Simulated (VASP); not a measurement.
Run report: Ni, workfunction calculation (part 3 of 4)

Continued. System: Ni (slab, 14 atoms in the cell). Method: Kohn-Sham DFT of a periodic cell, PBEsol, VASP PAW PBE potentials, recommended, spin-polarised (VASP 6.6.1); cutoff 520 eV, 14×14×1 k-mesh, methfessel-paxton of 0.1 eV, collinear spins. 

Geometry of the input (Å; fractional positions):
```
4.3111  0.0000  0.0000
3.5926  2.3831  0.0000
0.0000  0.0000  18.7972
Ni 0.0000  0.0000  0.1330
Ni 0.7273  0.7273  0.1895
Ni 0.4545  0.4545  0.2459
Ni 0.1818  0.1818  0.3024
Ni 0.9091  0.9091  0.3588
Ni 0.6364  0.6364  0.4153
Ni 0.3636  0.3636  0.4718
Ni 0.0909  0.0909  0.5282
Ni 0.8182  0.8182  0.5847
Ni 0.5455  0.5455  0.6412
Ni 0.2727  0.2727  0.6976
Ni 0.0000  0.0000  0.7541
Ni 0.7273  0.7273  0.8105
Ni 0.4545  0.4545  0.8670
```

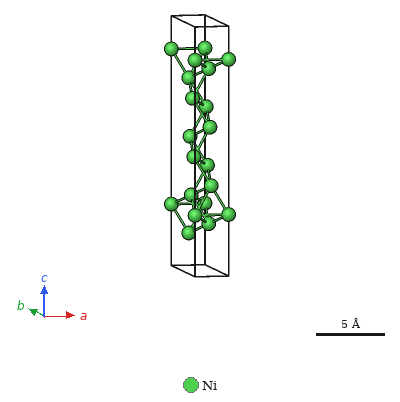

The structure as given in the input (ball-and-stick view of the reduced cell, seen slightly off an axis). An atom can appear more than once, as a periodic image.

**Parts of OUTCAR, continued**
```
     52       5.4618      1.00000
     53       5.4620      1.00000
     54       5.5153      1.00000
     55       5.5202      1.00000
     56       5.6245      1.00000
     57       5.6273      1.00000
     58       5.6677      1.00000
     59       5.7280      1.00000
     60       5.7362      1.00000
     61       5.8199      1.00000
     62       5.8521      1.00000
     63       5.9004      1.00000
     64       6.0568      1.00114
     65       6.2275      0.98950
     66       6.2407      0.94718
     67       6.2461      0.92491
     68       6.2824      0.70343
     69       6.3568      0.13230
     70       6.3805      0.02925
     71       6.3832      0.02099
     72       6.4390     -0.03430
     73       6.4917     -0.01278
     74       6.5130     -0.00661
     75       6.5451     -0.00196
     76       6.5476     -0.00176
     77       6.7901     -0.00000
     78       6.8383     -0.00000
     79       7.8855     -0.00000
     80       8.3573      0.00000
     81       8.9931      0.00000
     82       9.1867      0.00000

 k-point     2 :       0.0714    0.0000    0.0000
  band No.  band energies     occupation
      1      -2.4481      1.00000
      2      -1.9471      1.00000
      3      -1.1662      1.00000
      4      -0.1758      1.00000
      5       0.8925      1.00000
      6       1.8821      1.00000
      7       2.0764      1.00000
      8       2.3752      1.00000
      9       2.5561      1.00000
     10       2.8079      1.00000
     11       2.9227      1.00000
     12       3.1399      1.00000
     13       3.1801      1.00000
     14       3.2752      1.00000
     15       3.3276      1.00000
     16       3.3819      1.00000
     17       3.4521      1.00000
     18       3.5631      1.00000
     19       3.6797      1.00000
     20       3.7838      1.00000
     21       3.9340      1.00000
     22       4.0126      1.00000
     23       4.1618      1.00000
     24       4.2099      1.00000
     25       4.2355      1.00000
     26       4.3175      1.00000
     27       4.3786      1.00000
     28       4.4006      1.00000
     29       4.4293      1.00000
     30       4.4610      1.00000
     31       4.5504      1.00000
     32       4.5643      1.00000
     33       4.5836      1.00000
     34       4.6034      1.00000
     35       4.6632      1.00000
     36       4.6765      1.00000
     37       4.6851      1.00000
     38       4.6979      1.00000
     39       4.7366      1.00000
     40       4.7862      1.00000
     41       4.7917      1.00000
     42       4.8307      1.00000
     43       4.9280      1.00000
     44       4.9743      1.00000
     45       5.0721      1.00000
     46       5.0994      1.00000
     47       5.1426      1.00000
     48       5.1645      1.00000
     49       5.2868      1.00000
     50       5.3698      1.00000
     51       5.4071      1.00000
     52       5.4373      1.00000
     53       5.4772      1.00000
     54       5.4781      1.00000
     55       5.5646      1.00000
     56       5.5886      1.00000
     57       5.6162      1.00000
     58       5.6573      1.00000
     59       5.6701      1.00000
     60       5.7441      1.00000
     61       5.8251      1.00000
     62       5.8533      1.00000
     63       5.9471      1.00000
     64       6.0358      1.00042
     65       6.1439      1.02151
     66       6.1525      1.02549
     67       6.1924      1.03447
     68       6.2242      0.99754
     69       6.2793      0.72677
     70       6.3479      0.18570
     71       6.3937     -0.00479
     72       6.4243     -0.03496
     73       6.4520     -0.02991
     74       6.4818     -0.01660
     75       6.5208     -0.00503
     76       6.6386     -0.00001
     77       7.0633     -0.00000
     78       7.3773     -0.00000
     79       8.1371     -0.00000
     80       8.5411      0.00000
     81       9.1237      0.00000
     82       9.3345      0.00000

 k-point     3 :       0.1429    0.0000    0.0000
  band No.  band energies     occupation
      1      -2.0225      1.00000
      2      -1.5322      1.00000
      3      -0.7692      1.00000
      4       0.1947      1.00000
      5       1.2259      1.00000
      6       2.1592      1.00000
      7       2.2983      1.00000
      8       2.5685      1.00000
      9       2.7557      1.00000
     10       2.9378      1.00000
     11       3.0166      1.00000
     12       3.1799      1.00000
     13       3.2501      1.00000
     14       3.3932      1.00000
     15       3.4145      1.00000
     16       3.4511      1.00000
     17       3.5447      1.00000
     18       3.6235      1.00000
     19       3.6858      1.00000
     20       3.7797      1.00000
     21       3.8508      1.00000
     22       3.9150      1.00000
     23       4.0069      1.00000
     24       4.0604      1.00000
     25       4.1027      1.00000
     26       4.1542      1.00000
     27       4.1830      1.00000
     28       4.2671      1.00000
     29       4.2935      1.00000
     30       4.3416      1.00000
     31       4.4306      1.00000
     32       4.4583      1.00000
     33       4.4735      1.00000
     34       4.5272      1.00000
     35       4.6139      1.00000
     36       4.6944      1.00000
     37       4.7191      1.00000
     38       4.7589      1.00000
     39       4.7658      1.00000
     40       4.7887      1.00000
     41       4.7954      1.00000
     42       4.8609      1.00000
     43       4.8808      1.00000
     44       4.9838      1.00000
     45       5.0144      1.00000
     46       5.1332      1.00000
     47       5.1967      1.00000
     48       5.1973      1.00000
     49       5.2965      1.00000
     50       5.3446      1.00000
     51       5.3957      1.00000
     52       5.4392      1.00000
     53       5.4637      1.00000
     54       5.5144      1.00000
     55       5.5346      1.00000
     56       5.5620      1.00000
     57       5.6349      1.00000
     58       5.6479      1.00000
     59       5.6728      1.00000
     60       5.7705      1.00000
     61       5.7975      1.00000
     62       5.8160      1.00000
     63       5.8793      1.00000
     64       5.9402      1.00000
     65       6.0738      1.00235
     66       6.0774      1.00272
     67       6.1265      1.01414
     68       6.2592      0.85921
     69       6.3432      0.21668
     70       6.3636      0.09707
     71       6.3888      0.00615
     72       6.4138     -0.03066
     73       6.4596     -0.02661
     74       6.5014     -0.00961
     75       6.5449     -0.00197
     76       6.9912     -0.00000
     77       7.5197     -0.00000
     78       8.1225     -0.00000
     79       8.6509      0.00000
     80       9.0168      0.00000
     81       9.4202      0.00000
     82       9.7564      0.00000

 k-point     4 :       0.2143    0.0000    0.0000
  band No.  band energies     occupation
      1      -1.3382      1.00000
      2      -0.8703      1.00000
      3      -0.1464      1.00000
      4       0.7570      1.00000
      5       1.7028      1.00000
      6       2.5193      1.00000
      7       2.5840      1.00000
      8       2.7553      1.00000
      9       2.9124      1.00000
     10       2.9562      1.00000
     11       3.0546      1.00000
     12       3.1511      1.00000
     13       3.2721      1.00000
     14       3.3727      1.00000
     15       3.4058      1.00000
     16       3.5365      1.00000
     17       3.5771      1.00000
     18       3.6280      1.00000
     19       3.7051      1.00000
     20       3.7965      1.00000
     21       3.8489      1.00000
     22       3.8957      1.00000
     23       3.9313      1.00000
     24       4.0024      1.00000
     25       4.0093      1.00000
     26       4.0856      1.00000
     27       4.1040      1.00000
     28       4.1236      1.00000
     29       4.1952      1.00000
     30       4.2505      1.00000
     31       4.3118      1.00000
     32       4.3281      1.00000
     33       4.3698      1.00000
     34       4.4112      1.00000
     35       4.4350      1.00000
     36       4.5781      1.00000
     37       4.7182      1.00000
     38       4.8042      1.00000
     39       4.8404      1.00000
     40       4.8622      1.00000
     41       4.9078      1.00000
     42       4.9777      1.00000
     43       4.9859      1.00000
     44       5.0130      1.00000
     45       5.0914      1.00000
     46       5.1310      1.00000
     47       5.1956      1.00000
     48       5.2505      1.00000
     49       5.3153      1.00000
     50       5.3495      1.00000
     51       5.3634      1.00000
     52       5.4354      1.00000
     53       5.4913      1.00000
     54       5.5320      1.00000
     55       5.5607      1.00000
     56       5.5961      1.00000
     57       5.6399      1.00000
     58       5.6937      1.00000
     59       5.7728      1.00000
     60       5.7891      1.00000
     61       5.8253      1.00000
     62       5.8479      1.00000
     63       5.8935      1.00000
     64       5.9224      1.00000
     65       6.0571      1.00115
     66       6.1233      1.01296
     67       6.2272      0.99019
     68       6.2523      0.89610
     69       6.3265      0.34068
     70       6.3933     -0.00405
     71       6.4435     -0.03305
     72       6.4762     -0.01899
     73       6.5249     -0.00434
     74       6.6228     -0.00004
     75       6.6456     -0.00001
     76       7.3966     -0.00000
     77       8.0842     -0.00000
     78       8.7449      0.00000
     79       9.1250      0.00000
     80       9.6767      0.00000
     81       9.7512      0.00000
     82      10.4196      0.00000

 k-point     5 :       0.2857    0.0000    0.0000
  band No.  band energies     occupation
      1      -0.4407      1.00000
      2      -0.0181      1.00000
      3       0.6245      1.00000
      4       1.4003      1.00000
      5       2.1748      1.00000
      6       2.5475      1.00000
      7       2.7258      1.00000
      8       2.8124      1.00000
      9       2.9594      1.00000
     10       2.9918      1.00000
     11       3.1289      1.00000
     12       3.1402      1.00000
     13       3.1615      1.00000
     14       3.2118      1.00000
     15       3.3253      1.00000
     16       3.3572      1.00000
     17       3.4567      1.00000
     18       3.5822      1.00000
     19       3.5958      1.00000
     20       3.8226      1.00000
     21       3.8349      1.00000
     22       3.8764      1.00000
     23       3.9218      1.00000
     24       4.0202      1.00000
     25       4.0355      1.00000
     26       4.0727      1.00000
     27       4.1106      1.00000
     28       4.1685      1.00000
     29       4.1742      1.00000
     30       4.2229      1.00000
     31       4.2753      1.00000
     32       4.3172      1.00000
     33       4.4001      1.00000
     34       4.4856      1.00000
     35       4.5746      1.00000
     36       4.6556      1.00000
     37       4.7511      1.00000
     38       4.7657      1.00000
     39       4.7837      1.00000
     40       4.8722      1.00000
     41       4.8821      1.00000
     42       4.9579      1.00000
     43       5.1298      1.00000
     44       5.1575      1.00000
     45       5.1917      1.00000
     46       5.2147      1.00000
     47       5.2734      1.00000
     48       5.3455      1.00000
     49       5.3972      1.00000
     50       5.4615      1.00000
     51       5.4906      1.00000
     52       5.5372      1.00000
     53       5.5818      1.00000
     54       5.5917      1.00000
     55       5.6933      1.00000
     56       5.7031      1.00000
     57       5.7458      1.00000
     58       5.8224      1.00000
     59       5.9107      1.00000
     60       5.9246      1.00000
     61       5.9364      1.00000
     62       6.0156      1.00015
     63       6.0322      1.00035
     64       6.0733      1.00230
     65       6.1356      1.01783
     66       6.2261      0.99296
     67       6.2408      0.94676
     68       6.3240      0.36007
     69       6.3775      0.03913
     70       6.4210     -0.03413
     71       6.4683     -0.02258
     72       6.5298     -0.00361
     73       6.5467     -0.00183
     74       6.6265     -0.00003
     75       6.9508     -0.00000
     76       7.8946     -0.00000
     77       8.7788      0.00000
     78       9.1071      0.00000
     79       9.4582      0.00000
     80      10.0140      0.00000
     81      10.5145      0.00000
     82      10.9255      0.00000

 [... the levels of 18 k-points are left out ...]

 k-point    24 :       0.2857    0.1429    0.0000
  band No.  band energies     occupation
      1      -1.6524      1.00000
      2      -1.1723      1.00000
      3      -0.4310      1.00000
      4       0.4877      1.00000
      5       1.4244      1.00000
      6       1.9565      1.00000
      7       2.1654      1.00000
      8       2.2752      1.00000
      9       2.5531      1.00000
     10       2.6551      1.00000
     11       2.7646      1.00000
     12       2.9025      1.00000
     13       3.1094      1.00000
     14       3.1628      1.00000
     15       3.1814      1.00000
     16       3.3224      1.00000
     17       3.5406      1.00000
     18       3.6250      1.00000
     19       3.7730      1.00000
     20       3.7938      1.00000
     21       3.9420      1.00000
     22       3.9749      1.00000
     23       4.0223      1.00000
     24       4.0398      1.00000
     25       4.1292      1.00000
     26       4.1796      1.00000
     27       4.2290      1.00000
     28       4.2608      1.00000
     29       4.2963      1.00000
     30       4.3628      1.00000
     31       4.4232      1.00000
     32       4.5176      1.00000
     33       4.5989      1.00000
     34       4.6328      1.00000
     35       4.6696      1.00000
     36       4.7139      1.00000
     37       4.7750      1.00000
     38       4.8113      1.00000
     39       4.8504      1.00000
     40       4.8797      1.00000
     41       4.9130      1.00000
     42       4.9478      1.00000
     43       4.9607      1.00000
     44       5.0092      1.00000
     45       5.0333      1.00000
     46       5.0708      1.00000
     47       5.0929      1.00000
     48       5.1600      1.00000
     49       5.2534      1.00000
     50       5.3052      1.00000
     51       5.3567      1.00000
     52       5.4163      1.00000
     53       5.4580      1.00000
     54       5.4849      1.00000
     55       5.5702      1.00000
     56       5.6329      1.00000
     57       5.7094      1.00000
     58       5.7762      1.00000
     59       5.8124      1.00000
     60       5.8675      1.00000
     61       5.8886      1.00000
     62       5.9358      1.00000
     63       5.9630      1.00001
     64       6.0299      1.00031
     65       6.0368      1.00044
     66       6.1240      1.01320
     67       6.1477      1.02329
     68       6.2182      1.00964
     69       6.2667      0.81374
     70       6.3142      0.44147
     71       6.3589      0.12113
     72       6.3860      0.01314
     73       6.4114     -0.02895
     74       6.5263     -0.00411
     75       6.6251     -0.00003
     76       6.9957     -0.00000
     77       7.1764     -0.00000
     78       7.5662     -0.00000
     79       7.6023     -0.00000
     80       8.1390     -0.00000
     81       8.8519      0.00000
     82       9.0846      0.00000

 [... further k-points ...]

 [bands above 82 left out]

------------------------ aborting loop because EDIFF is reached ----------------------------------------

  FORCE on cell =-STRESS in cart. coord.  units (eV):
  Direction    XX          YY          ZZ          XY          YZ          ZX
  --------------------------------------------------------------------------------------
  -------------------------------------------------------------------------------------
  Total      -12.6068973    -13.0104085    -10.7942860      0.1338295     -0.0142540     -0.0472773
  in kB     -104.5935497   -107.9412939    -89.5551584      1.1103211     -0.1182585     -0.3922381
  external PRESSURE =    -100.6966674 kB  Pullay stress =       0.0000000 kB

 VOLUME and BASIS-vectors are now :
 -----------------------------------------------------------------------------
  energy-cutoff  :      520.00
  volume of cell :      193.11
      direct lattice vectors                 reciprocal lattice vectors
     4.311101947  0.000000000  0.000000000     0.231959256 -0.349691736  0.000000000
     3.592584956  2.383051265  0.000000000     0.000000000  0.419630083  0.000000000
     0.000000000  0.000000000 18.797159126     0.000000000  0.000000000  0.053199528

 POSITION                                       TOTAL-FORCE (eV/Angst)
 -----------------------------------------------------------------------------------
      0.00000      0.00000      2.50000         0.058879      0.017753      1.054132
      5.74814      1.73313      3.56132        -0.039133     -0.011799     -0.121130
      3.59258      1.08321      4.62264        -0.034440     -0.010384     -0.330541
      1.43703      0.43328      5.68396        -0.002760     -0.000832      0.049666
      7.18517      2.16641      6.74528        -0.002625     -0.000791     -0.032746
      5.02962      1.51649      7.80660         0.006933      0.002090     -0.024200
      2.87407      0.86656      8.86792         0.017070      0.005147      0.024398
      0.71852      0.21664      9.92924        -0.017070     -0.005147     -0.024398
      6.46665      1.94977     10.99056        -0.006933     -0.002090      0.024200
      4.31110      1.29985     12.05188         0.002625      0.000791      0.032746
      2.15555      0.64992     13.11320         0.002760      0.000832     -0.049666
      0.00000      0.00000     14.17452         0.034440      0.010384      0.330541
      5.74814      1.73313     15.23584         0.039133      0.011799      0.121130
      3.59258      1.08321     16.29716        -0.058879     -0.017753     -1.054132
 -----------------------------------------------------------------------------------
    total drift:                                0.000102      0.000031      0.000503

  FREE ENERGIE OF THE ION-ELECTRON SYSTEM (eV)
  ---------------------------------------------------
  free  energy   TOTEN  =       -82.0341186215 eV

  energy  without entropy=      -82.0371471145  energy(sigma->0) =      -82.03512812

 total charge

# of ion       s       p       d       tot
------------------------------------------
    1        0.467   0.290   8.323   9.079
    2        0.485   0.428   8.297   9.210
    3        0.496   0.498   8.309   9.304
    4        0.498   0.497   8.312   9.307
    5        0.499   0.501   8.309   9.308
    6        0.500   0.500   8.307   9.307
    7        0.499   0.500   8.311   9.310
    8        0.499   0.500   8.311   9.310
    9        0.500   0.500   8.307   9.307
   10        0.499   0.501   8.309   9.308
   11        0.498   0.497   8.312   9.307
   12        0.496   0.498   8.309   9.304
   13        0.485   0.428   8.297   9.210
   14        0.467   0.290   8.323   9.079
--------------------------------------------------
tot          6.887   6.427 116.336 129.650

 magnetization (x)

# of ion       s       p       d       tot
------------------------------------------
    1       -0.001  -0.016   0.763   0.745
    2       -0.007  -0.023   0.712   0.681
    3       -0.008  -0.023   0.654   0.624
    4       -0.006  -0.025   0.675   0.644
    5       -0.007  -0.024   0.658   0.627
    6       -0.007  -0.025   0.679   0.648
    7       -0.007  -0.024   0.652   0.621
    8       -0.007  -0.024   0.652   0.621
    9       -0.007  -0.025   0.679   0.648
   10       -0.007  -0.024   0.658   0.627
   11       -0.006  -0.025   0.675   0.644
   12       -0.008  -0.023   0.654   0.624
   13       -0.007  -0.023   0.712   0.681
   14       -0.001  -0.016   0.763   0.745
--------------------------------------------------
tot         -0.084  -0.320   9.585   9.181
```

(Continued in part 4 of 4.)

The VASP run behind this took 2.3 h (wall time) on one MPI rank of AMD EPYC 7R13 (Zen 3). Launch command: `mpirun -np 1 vasp_std > vasp.out`. The host was shared with other jobs, which can slow a run.

Checking the settings:

The output of the VASP run above holds a warning:

```
The minimum charge density times volume of the cell along the axis
of the dipole correction is larger 1E-1, which could mean that your
workfunction is not accurate as there is no field free region in
your cell. Please consider either increasing the size of your cell
along the dipole correction (vacuum dimension) or perhaps
increasing the precision of your calculation.
```

The vacuum is too thin. The density hasn't died away where the dipole correction puts its step in the potential, so the correction isn't reliable.

The run was repeated with 8 Å more vacuum around the slab, and nothing else changed.

The warning no longer appears.

|  | first run | second run |
| --- | --- | --- |
| energy per atom, σ → 0 (eV) | -5.8597 | -5.8589 |
| largest force on an atom, counting any that are held fixed (eV/Å) | 1.056 | 1.092 |

With the change the largest force rises by 0.036 eV/Å. As far as this setting goes, the second run's values are the better ones. The other settings are as before, and weren't tested. A separate warning, that VASP found no points to average the vacuum level over, does appear in that run's output, so the level should be checked against the potential.

Both runs used VASP 6.6.1, the later one in a build with local bug fixes that don't change this comparison. The second took 3.1 h on one core of an Intel Xeon 6975P-C, on a shared host.
